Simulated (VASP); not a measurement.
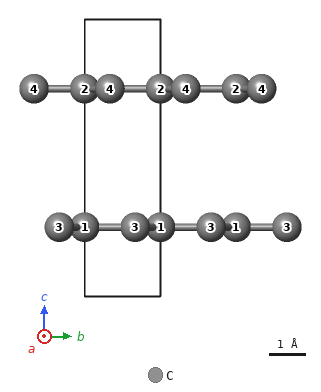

Starting structure of a crystal of C (set up in P6_3/mmc). Style: ball-and-stick. Shown: the cell of the calculation, repeated 1 × 2 × 1 with one cell outlined, along the a axis.

The run lets cell and atoms move.

Method: Kohn-Sham DFT of a periodic cell, PBE with D3(BJ), VASP PAW PBE potentials, recommended in VASP.

The input:
```
SYSTEM = C
ALGO = Normal ; EDIFF = 1E-7
EDIFFG = -0.002 ; ENCUT = 350
GGA = PE ; IBRION = 2
ISIF = 3 ; ISMEAR = 0
IVDW = 12 ; LASPH = .True.
LCHARG = .False. ; LREAL = .False.
LWAVE = .False. ; NELM = 80
NSW = 80 ; PREC = Accurate
SIGMA = 0.02
```

Run as
```bash
cat potpaw_PBE.64/C/POTCAR > POTCAR
mpirun -np 1 vasp_std > vasp.out
```

The structure:
```xyz
4
Lattice="2.4673 0.0000 0.0000 -1.2336 2.1367 0.0000 0.0000 0.0000 7.8031" Properties=species:S:1:pos:R:3 pbc="T T T"
C     0.0000    0.0000    1.9508
C     0.0000    0.0000    5.8523
C     0.0000    1.4245    1.9508
C     1.2336    0.7122    5.8523
```

Where does the relaxation end?

The energy falls by 0.192 eV per cell of the calculation in 15 geometry steps. All forces vanish by symmetry, so only the cell relaxes. Pressure: −6.37 GPa at the start and −0.01 GPa at the end. The atoms keep their places relative to the cell (all moves are under 0.005 Å). The volume changes by −16.8 %, with a = b 2.467 → 2.460 Å (−0.3 %), c 7.803 → 6.534 Å (−16.3 %). Some distances before and after: C1–C3 1.424 → 1.420 Å. The space group stays P6_3/mmc (No. 194). The volume changes by over a tenth within one run on a fixed set of plane waves, so the end point should be relaxed again from the new cell.

History of the run:

| step | E − E(0), meV/atom | pressure, GPa | volume, Å³/atom |
| --- | --- | --- | --- |
| 0 | 0.00 | -6.37 | 10.284 |
| 1 | -3.16 | 8.36 | 9.688 |
| 2 | -7.45 | 1.70 | 9.940 |
| 3 | -18.23 | 1.36 | 9.740 |
| 4 | -38.14 | 0.27 | 9.233 |
| 5 | -42.70 | -2.26 | 8.201 |
| 6 | -47.66 | -1.15 | 8.682 |
| 7 | -47.83 | -1.31 | 8.617 |
| 8 | -47.83 | -1.39 | 8.590 |
| 9 | -47.10 | 3.26 | 8.429 |
| 10 | -47.98 | -0.05 | 8.542 |
| 11 | -47.98 | -0.03 | 8.541 |
| 12 | -47.98 | 0.00 | 8.546 |
| 13 | -47.99 | 0.05 | 8.556 |
| 14 | -47.99 | -0.15 | 8.565 |
| 15 | -47.99 | -0.01 | 8.559 |

After the run, drawn alike:

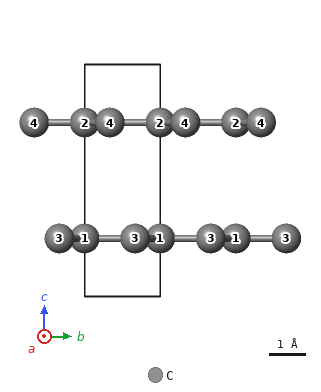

The PBE+D3(BJ) cell relaxation behind this (4 atoms in its input) took 2.3 min on one MPI rank of Intel Xeon Platinum 8488C (Sapphire Rapids). The host was shared, so the time is rough.

A second look at the settings:

There is a fault in the input of the VASP run above. ENCUT = 350 eV lies below the default cutoff (ENMAX) of the C potential. An incomplete basis shows most in the stress, where it acts as a false pressure (Pulay stress), and so also in a relaxed cell. The usual choice for stresses is about 1.3 times the largest ENMAX.

So the calculation was run again with this line in the INCAR, all else as before:

```
ENCUT = 520
```

|  | first run | second run |
| --- | --- | --- |
| relaxed volume per atom (Å³) | 8.56 | 8.80 |
| relaxed length of the first cell vector (Å) | 2.460 | 2.466 |
| relaxed length of the third cell vector (Å) | 6.534 | 6.680 |

With the change the relaxed volume per atom grows by 0.24 Å³ (2.8 %). As far as this setting goes, the second run's values are the better ones. But the second run ends far from its input cell, whose plane waves it kept, so it should be relaxed again from there. The other settings and the input cell are as before, and weren't tested. The table's cell vectors are those of the input file, which needn't be the axes named or drawn above.

Both runs used VASP 6.6.1, the later one in a build with local bug fixes that don't change this comparison. The second took 160 s on one core of an Intel Xeon 6975P-C, on a shared host.
